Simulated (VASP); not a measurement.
# Run report: Ga₃Sb, geometry relaxation (part 6 of 6)

Continued. System: Ga₃Sb (P1, 8 atoms in the cell). Method: Kohn-Sham DFT of a periodic cell, PBE, VASP PAW PBE potentials, recommended, no spin polarisation (VASP 6.6.1); cutoff 520 eV, 5×3×5 k-mesh, Gaussian smearing of 0.15 eV. The structure was built on a prototype by a generator; it need not be a known phase.

Geometry of the input (Å; fractional positions):
```
4.2242  0.0514  0.0745
0.1027  8.6056  -0.0166
0.0839  -0.0093  4.7032
Ga 0.9935  0.2610  0.5186
Ga 0.0155  0.7731  0.4746
Ga 0.6035  0.0034  0.5292
Ga 0.4461  0.5278  0.5093
Ga 0.9848  0.0237  0.0527
Ga 0.9771  0.4958  0.0357
Sb 0.5498  0.2194  0.9938
Sb 0.4969  0.7271  0.9489
```

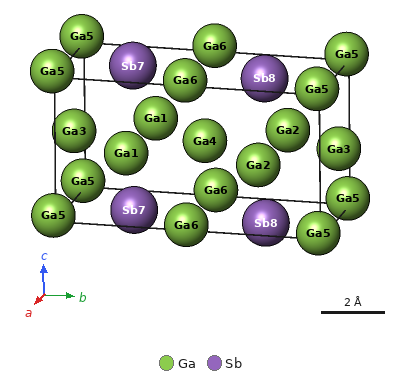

**Figure 1.** The geometry at step 32, counting from 0 (spheres-only view of the cell of the calculation, seen slightly off an axis; atoms are numbered from 1 in the order of the input).

Trajectory as extended XYZ, continued:
```
8
Lattice="4.2001 -0.0161 0.0435 -0.0302 8.6979 -0.1071 0.0465 -0.0594 4.8541" Properties=species:S:1:pos:R:3:forces:R:3 step=18 energy=-25.24018
Ga    0.0314    2.3189    2.4509    0.0214   0.0126  -0.0099
Ga    0.1124    6.6735    2.2641   -0.0221   0.0028   0.0435
Ga    2.2899    0.0743    2.5698   -0.0513  -0.0215  -0.0591
Ga    2.0336    4.4075    2.4020    0.0562   0.0048  -0.0070
Ga    0.0141    8.6379    0.1291   -0.0163   0.0112  -0.0097
Ga    4.1579    4.2786    0.1805    0.0343   0.0005   0.0244
Sb    2.1334    2.0209    4.8007   -0.0041  -0.0113   0.0161
Sb    2.1776    6.3623    4.6255   -0.0182   0.0009   0.0017
8
Lattice="4.1909 -0.0144 0.0472 -0.0268 8.6924 -0.0919 0.0507 -0.0508 4.8573" Properties=species:S:1:pos:R:3:forces:R:3 step=19 energy=-25.24435
Ga    0.0285    2.3174    2.4550    0.0403   0.0197  -0.0103
Ga    0.1156    6.6739    2.2865   -0.0009   0.0045   0.0467
Ga    2.2690    0.0878    2.5625   -0.0497  -0.0163  -0.0386
Ga    2.0540    4.4065    2.4172    0.0266  -0.0036  -0.0223
Ga    0.0088    8.6286    0.1421   -0.0183   0.0171  -0.0146
Ga    4.1611    4.2776    0.1922    0.0251   0.0039   0.0182
Sb    2.1329    2.0328    4.8100    0.0042  -0.0258   0.0146
Sb    2.1828    6.3675    4.6434   -0.0272   0.0006   0.0063
8
Lattice="4.1725 -0.0109 0.0547 -0.0201 8.6815 -0.0615 0.0591 -0.0336 4.8639" Properties=species:S:1:pos:R:3:forces:R:3 step=20 energy=-25.24875
Ga    4.1954    2.3035    2.5178    0.0546   0.0193  -0.0132
Ga    0.1221    6.6746    2.3312    0.0021  -0.0234   0.0465
Ga    2.2273    0.1147    2.5478   -0.0545  -0.0066  -0.0103
Ga    2.0948    4.4044    2.4475    0.0051   0.0183  -0.0175
Ga   -0.0018    8.6100    0.1681    0.0068   0.0287  -0.0344
Ga   -0.0051    4.2865    0.1608    0.0192  -0.0003   0.0242
Sb    2.1319    2.0567    4.8286    0.0052  -0.0437   0.0062
Sb    2.1931    6.3780    4.6792   -0.0386   0.0078  -0.0015
8
Lattice="4.1358 -0.0040 0.0697 -0.0066 8.6596 -0.0006 0.0759 0.0008 4.8770" Properties=species:S:1:pos:R:3:forces:R:3 step=21 energy=-25.23762
Ga    4.1473    2.3043    2.5489    0.1309   0.0231  -0.0048
Ga    0.1353    6.6764    2.4207    0.0344  -0.0296   0.0083
Ga    2.1445    0.1680    2.5183   -0.0410  -0.0186   0.0425
Ga    2.1757    4.4006    2.5084   -0.0961   0.0503  -0.0207
Ga    4.1131    8.5687    0.2894    0.1017   0.0753  -0.0409
Ga    0.0440    4.2756    0.1928   -0.0440   0.0102   0.0040
Sb    2.1300    2.1044    4.8658    0.0190  -0.0986   0.0053
Sb    2.2138    6.3991    4.7509   -0.1049  -0.0121   0.0062
8
Lattice="4.1688 -0.0102 0.0562 -0.0187 8.6793 -0.0553 0.0608 -0.0301 4.8652" Properties=species:S:1:pos:R:3:forces:R:3 step=22 energy=-25.24905
Ga    4.1906    2.3035    2.5208    0.0577   0.0202  -0.0179
Ga    0.1236    6.6750    2.3403   -0.0015  -0.0196   0.0671
Ga    2.2194    0.1197    2.5447   -0.0675  -0.0025  -0.0146
Ga    2.1024    4.4042    2.4538    0.0129   0.0213  -0.0231
Ga   -0.0037    8.6062    0.1731    0.0141   0.0285  -0.0425
Ga   -0.0004    4.2855    0.1642    0.0285  -0.0022   0.0226
Sb    2.1318    2.0615    4.8324    0.0035  -0.0533   0.0059
Sb    2.1951    6.3802    4.6865   -0.0477   0.0076   0.0025
8
Lattice="4.1523 -0.0071 0.0630 -0.0126 8.6694 -0.0280 0.0684 -0.0147 4.8711" Properties=species:S:1:pos:R:3:forces:R:3 step=23 energy=-25.24645
Ga    4.1690    2.3039    2.5348    0.1050   0.0342  -0.0094
Ga    0.1294    6.6758    2.3805    0.0205  -0.0272   0.0293
Ga    2.1820    0.1437    2.5315   -0.0431  -0.0105   0.0225
Ga    2.1389    4.4025    2.4812   -0.0693   0.0346  -0.0214
Ga    4.1392    8.5823    0.2593    0.0800   0.0484  -0.0407
Ga    0.0217    4.2806    0.1785   -0.0270  -0.0034   0.0159
Sb    2.1309    2.0829    4.8491    0.0073  -0.0793   0.0014
Sb    2.2044    6.3897    4.7187   -0.0733   0.0031   0.0024
8
Lattice="4.1648 -0.0094 0.0579 -0.0172 8.6769 -0.0487 0.0627 -0.0264 4.8666" Properties=species:S:1:pos:R:3:forces:R:3 step=24 energy=-25.24903
Ga    4.1855    2.3036    2.5241    0.0660   0.0159  -0.0143
Ga    0.1250    6.6752    2.3500    0.0036  -0.0211   0.0579
Ga    2.2105    0.1254    2.5415   -0.0695  -0.0004  -0.0148
Ga    2.1111    4.4038    2.4604   -0.0031   0.0284  -0.0197
Ga   -0.0059    8.6021    0.1786    0.0292   0.0328  -0.0410
Ga    0.0049    4.2843    0.1677    0.0196  -0.0043   0.0231
Sb    2.1316    2.0667    4.8364    0.0026  -0.0570   0.0103
Sb    2.1974    6.3825    4.6943   -0.0485   0.0059  -0.0015
8
Lattice="4.1586 -0.0083 0.0604 -0.0149 8.6732 -0.0384 0.0655 -0.0205 4.8689" Properties=species:S:1:pos:R:3:forces:R:3 step=25 energy=-25.24812
Ga    4.1772    2.3038    2.5294    0.0875   0.0287  -0.0113
Ga    0.1272    6.6755    2.3653    0.0163  -0.0256   0.0277
Ga    2.1963    0.1346    2.5365   -0.0389  -0.0146   0.0156
Ga    2.1250    4.4032    2.4708   -0.0585   0.0362  -0.0168
Ga   -0.0095    8.5957    0.1875    0.0592   0.0475  -0.0310
Ga    0.0133    4.2824    0.1731   -0.0108  -0.0100   0.0178
Sb    2.1313    2.0748    4.8428    0.0021  -0.0657   0.0030
Sb    2.2009    6.3861    4.7065   -0.0569   0.0036  -0.0050
8
Lattice="4.1635 -0.0092 0.0584 -0.0167 8.6761 -0.0464 0.0633 -0.0251 4.8671" Properties=species:S:1:pos:R:3:forces:R:3 step=26 energy=-25.24892
Ga    4.1836    2.3036    2.5253    0.0666   0.0194  -0.0126
Ga    0.1255    6.6753    2.3534    0.0042  -0.0204   0.0516
Ga    2.2073    0.1274    2.5404   -0.0677   0.0002  -0.0137
Ga    2.1142    4.4037    2.4627   -0.0061   0.0292  -0.0148
Ga   -0.0067    8.6007    0.1806    0.0340   0.0348  -0.0404
Ga    0.0067    4.2839    0.1689    0.0129  -0.0094   0.0225
Sb    2.1315    2.0685    4.8378    0.0056  -0.0585   0.0074
Sb    2.1981    6.3833    4.6970   -0.0495   0.0046   0.0000
8
Lattice="4.1801 -0.0039 0.0733 -0.0063 8.7286 -0.0187 0.0806 -0.0095 4.8894" Properties=species:S:1:pos:R:3:forces:R:3 step=27 energy=-25.24988
Ga    4.2147    2.3276    2.5540    0.0648   0.0271   0.0075
Ga    0.1415    6.7205    2.4090    0.0146  -0.0053   0.0031
Ga    2.1850    0.1516    2.5402   -0.0135  -0.0092   0.0327
Ga    2.1679    4.4410    2.4989   -0.0566   0.0364  -0.0084
Ga    4.1771    8.6492    0.2716    0.0456   0.0038  -0.0221
Ga    0.0310    4.3082    0.1881   -0.0374  -0.0016   0.0073
Sb    2.1591    2.0947    4.8760    0.0211  -0.0397  -0.0070
Sb    2.2274    6.4409    4.7490   -0.0386  -0.0116  -0.0132
8
Lattice="4.1731 -0.0061 0.0671 -0.0106 8.7067 -0.0303 0.0734 -0.0160 4.8801" Properties=species:S:1:pos:R:3:forces:R:3 step=28 energy=-25.25135
Ga    4.2018    2.3176    2.5421    0.0718   0.0217  -0.0014
Ga    0.1349    6.7017    2.3859    0.0136  -0.0199   0.0416
Ga    2.1942    0.1415    2.5403   -0.0642   0.0085  -0.0015
Ga    2.1456    4.4255    2.4839   -0.0163   0.0244  -0.0098
Ga   -0.0045    8.6313    0.1909    0.0375   0.0175  -0.0435
Ga    0.0209    4.2981    0.1801   -0.0133  -0.0004   0.0140
Sb    2.1476    2.0838    4.8601    0.0148  -0.0448   0.0053
Sb    2.2152    6.4169    4.7274   -0.0439  -0.0070  -0.0047
8
Lattice="4.1746 -0.0056 0.0684 -0.0097 8.7115 -0.0278 0.0749 -0.0146 4.8821" Properties=species:S:1:pos:R:3:forces:R:3 step=29 energy=-25.25126
Ga    4.2046    2.3198    2.5447    0.0648   0.0255   0.0056
Ga    0.1363    6.7058    2.3909    0.0153  -0.0108   0.0105
Ga    2.1922    0.1437    2.5403   -0.0181  -0.0096   0.0227
Ga    2.1504    4.4289    2.4872   -0.0420   0.0277  -0.0109
Ga   -0.0042    8.6360    0.1925    0.0503   0.0152  -0.0259
Ga    0.0231    4.3003    0.1818   -0.0421   0.0021   0.0067
Sb    2.1501    2.0861    4.8636    0.0106  -0.0436  -0.0025
Sb    2.2178    6.4221    4.7320   -0.0388  -0.0064  -0.0062
8
Lattice="4.1884 -0.0075 0.0748 -0.0138 8.7166 -0.0243 0.0828 -0.0127 4.8741" Properties=species:S:1:pos:R:3:forces:R:3 step=30 energy=-25.25347
Ga    0.0438    2.3320    2.4740    0.0483   0.0183   0.0044
Ga    0.1399    6.7088    2.3919    0.0016   0.0028   0.0251
Ga    2.1997    0.1424    2.5430   -0.0185  -0.0017  -0.0036
Ga    2.1526    4.4361    2.4864   -0.0082   0.0185  -0.0061
Ga    0.0005    8.6437    0.1912   -0.0140  -0.0055  -0.0227
Ga    0.0147    4.3032    0.1844   -0.0018   0.0018   0.0131
Sb    2.1655    2.0809    4.8593    0.0201  -0.0278  -0.0049
Sb    2.2229    6.4257    4.7292   -0.0275  -0.0065  -0.0051
8
Lattice="4.1939 -0.0083 0.0774 -0.0154 8.7186 -0.0229 0.0860 -0.0119 4.8709" Properties=species:S:1:pos:R:3:forces:R:3 step=31 energy=-25.25391
Ga    0.0493    2.3346    2.4731    0.0437   0.0192   0.0111
Ga    0.1414    6.7100    2.3923   -0.0040   0.0010   0.0184
Ga    2.2026    0.1418    2.5442   -0.0107   0.0015  -0.0022
Ga    2.1535    4.4390    2.4860   -0.0068   0.0129  -0.0023
Ga    0.0023    8.6468    0.1906   -0.0233  -0.0041  -0.0189
Ga    0.0113    4.3044    0.1854    0.0027  -0.0038   0.0094
Sb    2.1717    2.0788    4.8576    0.0224  -0.0262  -0.0099
Sb    2.2250    6.4271    4.7280   -0.0239  -0.0004  -0.0056
8
Lattice="4.1947 -0.0084 0.0790 -0.0157 8.7145 -0.0219 0.0880 -0.0114 4.8658" Properties=species:S:1:pos:R:3:forces:R:3 step=32 energy=-25.25470
Ga    0.0532    2.3350    2.4711    0.0356   0.0104   0.0096
Ga    0.1428    6.7066    2.3912   -0.0110   0.0036   0.0123
Ga    2.2031    0.1417    2.5432   -0.0034   0.0033  -0.0104
Ga    2.1532    4.4383    2.4844    0.0035   0.0020  -0.0014
Ga    0.0038    8.6432    0.1902   -0.0383  -0.0085  -0.0070
Ga    0.0098    4.3024    0.1861    0.0119  -0.0010   0.0077
Sb    2.1747    2.0764    4.8534    0.0262  -0.0135  -0.0054
Sb    2.2254    6.4243    4.7244   -0.0244   0.0037  -0.0054
8
Lattice="4.1967 -0.0086 0.0830 -0.0162 8.7043 -0.0194 0.0929 -0.0100 4.8533" Properties=species:S:1:pos:R:3:forces:R:3 step=33 energy=-25.25578
Ga    0.0630    2.3358    2.4662    0.0253   0.0178   0.0122
Ga    0.1462    6.6984    2.3888   -0.0228   0.0127   0.0133
Ga    2.2044    0.1413    2.5408   -0.0037  -0.0010  -0.0093
Ga    2.1525    4.4367    2.4803    0.0088  -0.0059  -0.0186
Ga    0.0076    8.6345    0.1891   -0.0425  -0.0139   0.0014
Ga    0.0059    4.2975    0.1878    0.0098  -0.0071   0.0121
Sb    2.1820    2.0703    4.8431    0.0409  -0.0032  -0.0127
Sb    2.2264    6.4173    4.7155   -0.0158   0.0006   0.0017
8
Lattice="4.1969 -0.0086 0.0834 -0.0163 8.7032 -0.0191 0.0934 -0.0098 4.8520" Properties=species:S:1:pos:R:3:forces:R:3 step=34 energy=-25.25582
Ga    0.0640    2.3359    2.4657    0.0266   0.0180   0.0129
Ga    0.1465    6.6975    2.3885   -0.0261   0.0125   0.0136
Ga    2.2045    0.1413    2.5405   -0.0041  -0.0013  -0.0131
Ga    2.1524    4.4365    2.4798    0.0105  -0.0051  -0.0163
Ga    0.0080    8.6336    0.1890   -0.0421  -0.0163   0.0034
Ga    0.0055    4.2969    0.1880    0.0115  -0.0071   0.0116
Sb    2.1828    2.0697    4.8420    0.0379  -0.0016  -0.0132
Sb    2.2265    6.4166    4.7146   -0.0142   0.0009   0.0011
8
Lattice="4.1954 -0.0079 0.0833 -0.0147 8.7025 -0.0186 0.0932 -0.0095 4.8525" Properties=species:S:1:pos:R:3:forces:R:3 step=35 energy=-25.25603
Ga    0.0645    2.3361    2.4662    0.0346   0.0156   0.0105
Ga    0.1471    6.6974    2.3893   -0.0086   0.0002   0.0132
Ga    2.2037    0.1418    2.5404   -0.0103  -0.0042   0.0002
Ga    2.1527    4.4365    2.4800   -0.0082   0.0048  -0.0140
Ga    0.0087    8.6326    0.1896   -0.0241  -0.0064  -0.0052
Ga    0.0066    4.2965    0.1884   -0.0068  -0.0047   0.0078
Sb    2.1828    2.0703    4.8423    0.0388  -0.0041  -0.0136
Sb    2.2266    6.4168    4.7153   -0.0153  -0.0012   0.0011
8
Lattice="4.1910 -0.0056 0.0829 -0.0099 8.7005 -0.0172 0.0926 -0.0087 4.8538" Properties=species:S:1:pos:R:3:forces:R:3 step=36 energy=-25.25655
Ga    0.0662    2.3366    2.4679    0.0385   0.0149   0.0063
Ga    0.1490    6.6970    2.3916   -0.0103   0.0030   0.0139
Ga    2.2012    0.1434    2.5401   -0.0074  -0.0029   0.0020
Ga    2.1535    4.4365    2.4805   -0.0118   0.0107  -0.0133
Ga    0.0109    8.6297    0.1915   -0.0209  -0.0067  -0.0083
Ga    0.0098    4.2952    0.1896   -0.0097  -0.0034   0.0048
Sb    2.1829    2.0721    4.8432    0.0392  -0.0103  -0.0062
Sb    2.2270    6.4174    4.7176   -0.0176  -0.0052   0.0008
8
Lattice="4.1823 -0.0010 0.0821 -0.0004 8.6964 -0.0144 0.0914 -0.0070 4.8565" Properties=species:S:1:pos:R:3:forces:R:3 step=37 energy=-25.25704
Ga    0.0695    2.3377    2.4712    0.0432   0.0140   0.0026
Ga    0.1526    6.6962    2.3961   -0.0012   0.0000   0.0203
Ga    2.1962    0.1465    2.5395   -0.0022   0.0010   0.0060
Ga    2.1550    4.4366    2.4815   -0.0272   0.0240  -0.0089
Ga    0.0154    8.6238    0.1953   -0.0013  -0.0082  -0.0178
Ga    0.0162    4.2925    0.1921   -0.0138  -0.0083  -0.0049
Sb    2.1832    2.0758    4.8449    0.0198  -0.0113   0.0055
Sb    2.2277    6.4185    4.7221   -0.0174  -0.0112  -0.0028
8
Lattice="4.1847 -0.0023 0.0823 -0.0031 8.6975 -0.0152 0.0918 -0.0075 4.8558" Properties=species:S:1:pos:R:3:forces:R:3 step=38 energy=-25.25698
Ga    0.0685    2.3374    2.4702    0.0498   0.0221   0.0096
Ga    0.1516    6.6964    2.3949   -0.0224   0.0126   0.0240
Ga    2.1976    0.1457    2.5397   -0.0029   0.0013  -0.0087
Ga    2.1546    4.4366    2.4812   -0.0063   0.0140  -0.0217
Ga    0.0141    8.6255    0.1942   -0.0337  -0.0206  -0.0091
Ga    0.0144    4.2932    0.1914    0.0033  -0.0107   0.0070
Sb    2.1831    2.0747    4.8444    0.0237  -0.0080   0.0000
Sb    2.2275    6.4182    4.7209   -0.0115  -0.0106  -0.0011
8
Lattice="4.1829 -0.0013 0.0822 -0.0011 8.6967 -0.0146 0.0915 -0.0071 4.8563" Properties=species:S:1:pos:R:3:forces:R:3 step=39 energy=-25.25703
Ga    0.0692    2.3376    2.4709    0.0400   0.0119   0.0021
Ga    0.1524    6.6963    2.3958   -0.0027   0.0013   0.0211
Ga    2.1966    0.1463    2.5396   -0.0036   0.0008   0.0035
Ga    2.1549    4.4366    2.4814   -0.0246   0.0225  -0.0101
Ga    0.0151    8.6242    0.1950   -0.0010  -0.0079  -0.0159
Ga    0.0157    4.2927    0.1920   -0.0119  -0.0060  -0.0033
Sb    2.1832    2.0755    4.8448    0.0201  -0.0114   0.0056
Sb    2.2277    6.4184    4.7218   -0.0161  -0.0113  -0.0029
8
Lattice="4.1840 -0.0019 0.0823 -0.0023 8.6972 -0.0150 0.0917 -0.0073 4.8560" Properties=species:S:1:pos:R:3:forces:R:3 step=40 energy=-25.25700
Ga    0.0688    2.3375    2.4705    0.0511   0.0224   0.0126
Ga    0.1519    6.6964    2.3952   -0.0224   0.0122   0.0241
Ga    2.1972    0.1459    2.5396   -0.0030   0.0014  -0.0093
Ga    2.1547    4.4366    2.4813   -0.0083   0.0140  -0.0217
Ga    0.0145    8.6250    0.1945   -0.0312  -0.0204  -0.0099
Ga    0.0149    4.2930    0.1916    0.0041  -0.0113   0.0067
Sb    2.1831    2.0750    4.8446    0.0246  -0.0085  -0.0006
Sb    2.2276    6.4183    4.7212   -0.0149  -0.0098  -0.0019
8
Lattice="4.1833 -0.0015 0.0822 -0.0015 8.6968 -0.0147 0.0916 -0.0072 4.8562" Properties=species:S:1:pos:R:3:forces:R:3 step=41 energy=-25.25702
Ga    0.0691    2.3376    2.4708    0.0393   0.0106   0.0026
Ga    0.1522    6.6963    2.3956   -0.0037   0.0024   0.0194
Ga    2.1968    0.1462    2.5396   -0.0034   0.0011   0.0033
Ga    2.1549    4.4366    2.4813   -0.0234   0.0222  -0.0102
Ga    0.0149    8.6245    0.1948   -0.0038  -0.0080  -0.0145
Ga    0.0155    4.2928    0.1919   -0.0111  -0.0058  -0.0020
Sb    2.1831    2.0753    4.8447    0.0219  -0.0119   0.0036
Sb    2.2276    6.4184    4.7216   -0.0159  -0.0105  -0.0021
8
Lattice="4.1805 -0.0021 0.0830 -0.0028 8.6983 -0.0122 0.0924 -0.0058 4.8597" Properties=species:S:1:pos:R:3:forces:R:3 step=42 energy=-25.25744
Ga    0.0712    2.3395    2.4736    0.0332   0.0171   0.0020
Ga    0.1507    6.6986    2.4004   -0.0031   0.0021   0.0123
Ga    2.1956    0.1467    2.5415   -0.0058   0.0018  -0.0023
Ga    2.1526    4.4384    2.4839   -0.0147   0.0135  -0.0045
Ga    0.0122    8.6252    0.1970   -0.0040  -0.0083  -0.0141
Ga    0.0148    4.2931    0.1934   -0.0072  -0.0061   0.0000
Sb    2.1840    2.0764    4.8490    0.0063  -0.0092   0.0094
Sb    2.2251    6.4201    4.7271   -0.0047  -0.0109  -0.0028
8
Lattice="4.1752 -0.0033 0.0844 -0.0053 8.7010 -0.0075 0.0938 -0.0032 4.8661" Properties=species:S:1:pos:R:3:forces:R:3 step=43 energy=-25.25802
Ga    0.0751    2.3430    2.4789    0.0281   0.0171  -0.0028
Ga    0.1478    6.7028    2.4093   -0.0084   0.0095   0.0100
Ga    2.1933    0.1475    2.5452   -0.0081   0.0046  -0.0036
Ga    2.1482    4.4419    2.4888   -0.0071   0.0116   0.0024
Ga    0.0073    8.6265    0.2012    0.0092  -0.0048  -0.0152
Ga    0.0135    4.2938    0.1963   -0.0136  -0.0119  -0.0049
Sb    2.1856    2.0784    4.8569   -0.0013  -0.0128   0.0121
Sb    2.2204    6.4232    4.7375    0.0012  -0.0133   0.0022
8
Lattice="4.1646 -0.0055 0.0874 -0.0102 8.7064 0.0019 0.0967 0.0020 4.8790" Properties=species:S:1:pos:R:3:forces:R:3 step=44 energy=-25.25849
Ga    0.0829    2.3501    2.4895    0.0086   0.0089  -0.0133
Ga    0.1419    6.7112    2.4272   -0.0108   0.0117   0.0108
Ga    2.1887    0.1493    2.5525   -0.0087   0.0163   0.0021
Ga    2.1396    4.4489    2.4985    0.0033   0.0094   0.0153
Ga   -0.0026    8.6290    0.2094    0.0238  -0.0012  -0.0192
Ga    0.0110    4.2950    0.2020   -0.0162  -0.0176  -0.0116
Sb    2.1889    2.0823    4.8728   -0.0019  -0.0127   0.0141
Sb    2.2109    6.4295    4.7582    0.0019  -0.0149   0.0017
8
Lattice="4.1611 -0.0053 0.0895 -0.0097 8.7036 0.0045 0.0991 0.0035 4.8802" Properties=species:S:1:pos:R:3:forces:R:3 step=45 energy=-25.25881
Ga    0.0865    2.3511    2.4909    0.0027   0.0092  -0.0112
Ga    0.1423    6.7105    2.4313   -0.0098   0.0078   0.0123
Ga    2.1878    0.1507    2.5540   -0.0115   0.0163  -0.0003
Ga    2.1388    4.4493    2.5012    0.0072   0.0074   0.0086
Ga   -0.0028    8.6254    0.2112    0.0218   0.0030  -0.0142
Ga    0.0109    4.2928    0.2033   -0.0114  -0.0176  -0.0099
Sb    2.1913    2.0826    4.8759    0.0018  -0.0149   0.0093
Sb    2.2110    6.4283    4.7624   -0.0009  -0.0112   0.0054
```

Key numbers:

- outcome: converged
- space group (tolerance 0.01 Å): P1 (1)
- electrons treated: 88
- free energy: −25.2588 eV
- Fermi energy: 5.964 eV
- gap on the k-point mesh: none (metallic)
- pressure: −0.07 GPa
- final volume: 176.66 Å³
- largest force (length of the vector) at the end: 0.026 eV/Å
- final cell: a = 4.162 Å, b = 8.704 Å, c = 4.881 Å, α = 89.93°, β = 87.61°, γ = 90.14°
- hardware: 4 threads of Intel Xeon @ 2.50GHz (Skylake/Cascade Lake), 128 GiB of memory available, shared host
- wall time: 19 min (CPU time 74 min)
- peak memory: 0.33 GiB

The run was launched with:

```sh
cat potpaw_PBE.64/Ga_d/POTCAR potpaw_PBE.64/Sb/POTCAR > POTCAR
mpirun -np 4 vasp_std > vasp.out
```

A closer look at the VASP input:

The output of the VASP run above holds a warning:

```
You have a (more or less) 'small supercell' and for smaller cells
it is recommended to use the reciprocal-space projection scheme!
The real-space optimization is not efficient for small cells and it
is also less accurate ...
Therefore, set LREAL=.FALSE. in the INCAR file.
```

LREAL = Auto evaluates the projectors on a real-space grid. That approximation is meant to save time in large cells, and LREAL = .FALSE. avoids its error.

The run was repeated with this line in the INCAR, and nothing else changed:

```
LREAL = .FALSE.
```

The warning no longer appears.

|  | first run | second run |
| --- | --- | --- |
| energy per atom, σ → 0 (eV) | -3.1553 | -3.1551 |
| relaxed volume per atom (Å³) | 22.08 | 22.03 |
| relaxed length of the first cell vector (Å) | 4.162 | 4.183 |
| relaxed length of the second cell vector (Å) | 8.704 | 8.707 |
| relaxed length of the third cell vector (Å) | 4.881 | 4.842 |

The relaxed cell differs a little between the runs, which may also reflect where each relaxation stopped.

Both runs used VASP 6.6.1, the later one in a build with local bug fixes that don't change this comparison. The second took 37 min on one core of an Intel Xeon 6975P-C, on a shared host.
